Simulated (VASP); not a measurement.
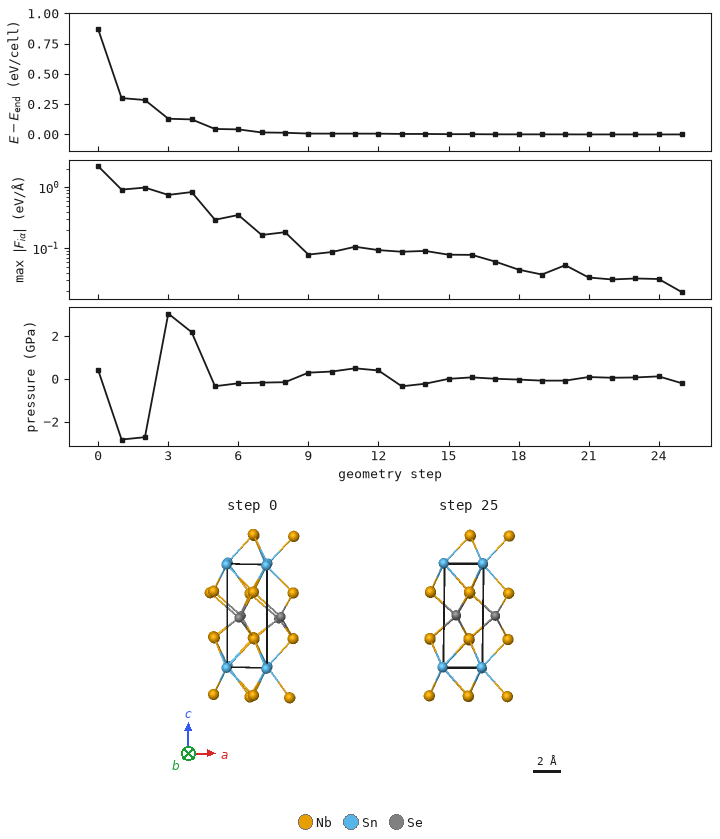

First and last geometry of a relaxation of a crystal of Nb2SnSe (a generated structure, set up in P1), with the history of the run. The picture is a ball-and-stick view of the cell of the calculation, seen along the b axis.

The run lets cell and atoms move.

All numbers below come from Kohn-Sham DFT of a periodic cell, PBE, VASP PAW PBE potentials, recommended (VASP).

The input:
```
SYSTEM = Nb2SnSe
ALGO = Fast ; EDIFF = 1E-5
EDIFFG = -0.03 ; ENCUT = 520
GGA = PE ; IBRION = 2
ISIF = 3 ; ISMEAR = 0
ISYM = 0 ; KPAR = 4
LASPH = .True. ; LCHARG = .False.
LREAL = Auto ; LWAVE = .False.
NELM = 80 ; NSW = 110
PREC = Normal ; SIGMA = 0.15
```

Command:
```bash
cat potpaw_PBE.64/Nb_sv/POTCAR potpaw_PBE.64/Sn_d/POTCAR potpaw_PBE.64/Se/POTCAR > POTCAR
mpirun -np 4 vasp_std > vasp.out
```

Question: Did the run converge, and what did it change?

Answer: It converged. The largest move relative to the cell is that of a Nb atom, 0.25 Å roughly along +a. By element the largest moves are Nb 0.25 Å, Se 0.17 Å, Sn 0.12 Å. Cell: a 3.439 → 3.376 Å (−1.8 %), b 6.842 → 6.772 Å (−1.0 %), c 7.745 → 7.796 Å (+0.7 %), α 88.5° → 90.0°, β 91.9° → 90.0°. Volume −2.1 %. Some distances before and after: Nb–Sn 3.153 → 2.904 Å, Nb–Se 2.870 → 2.625 Å, Nb–Se 2.381 → 2.625 Å, Nb–Sn 2.728 → 2.903 Å. Bond angles that change, for instance: Nb–Se–Nb 124.1° → 136.4°, Nb–Se–Nb 90.1° → 80.3°, Sn–Nb–Se 113.9° → 104.4°. Within 0.06 Å the space group is P1 at the start and P-6m2 at the end; at a tighter tolerance it can be lower. After 25 geometry steps the energy has fallen by 0.868 eV per cell of the calculation. The largest force component goes from 2.2 to 0.019 eV/Å. The pressure goes from 0.41 to −0.20 GPa.

The PBE cell relaxation behind this (8 atoms in its input) took 49 min of wall time on 4 MPI ranks of AMD EPYC 9R45 (Zen 5). The host was shared, so the time is rough.

Checking the settings:

There is a warning in the output of the VASP run above:

```
You have a (more or less) 'small supercell' and for smaller cells
it is recommended to use the reciprocal-space projection scheme!
The real-space optimization is not efficient for small cells and it
is also less accurate ...
Therefore, set LREAL=.FALSE. in the INCAR file.
```

LREAL = Auto evaluates the projectors on a real-space grid. That approximation is meant to save time in large cells, and LREAL = .FALSE. avoids its error.

So the calculation was run again with this line in the INCAR, all else as before:

```
LREAL = .FALSE.
```

The warning no longer appears.

|  | first run | second run |
| --- | --- | --- |
| relaxed length of the first cell vector (Å) | 3.376 | 3.374 |
| relaxed length of the second cell vector (Å) | 6.772 | 6.769 |
| relaxed length of the third cell vector (Å) | 7.796 | 7.796 |

Here the values hardly move, which could only be known by checking.

Both runs used VASP 6.6.1, the later one in a build with local bug fixes. The second took 7.5 h on one core of an Intel Xeon Platinum 8375C, on a shared host.
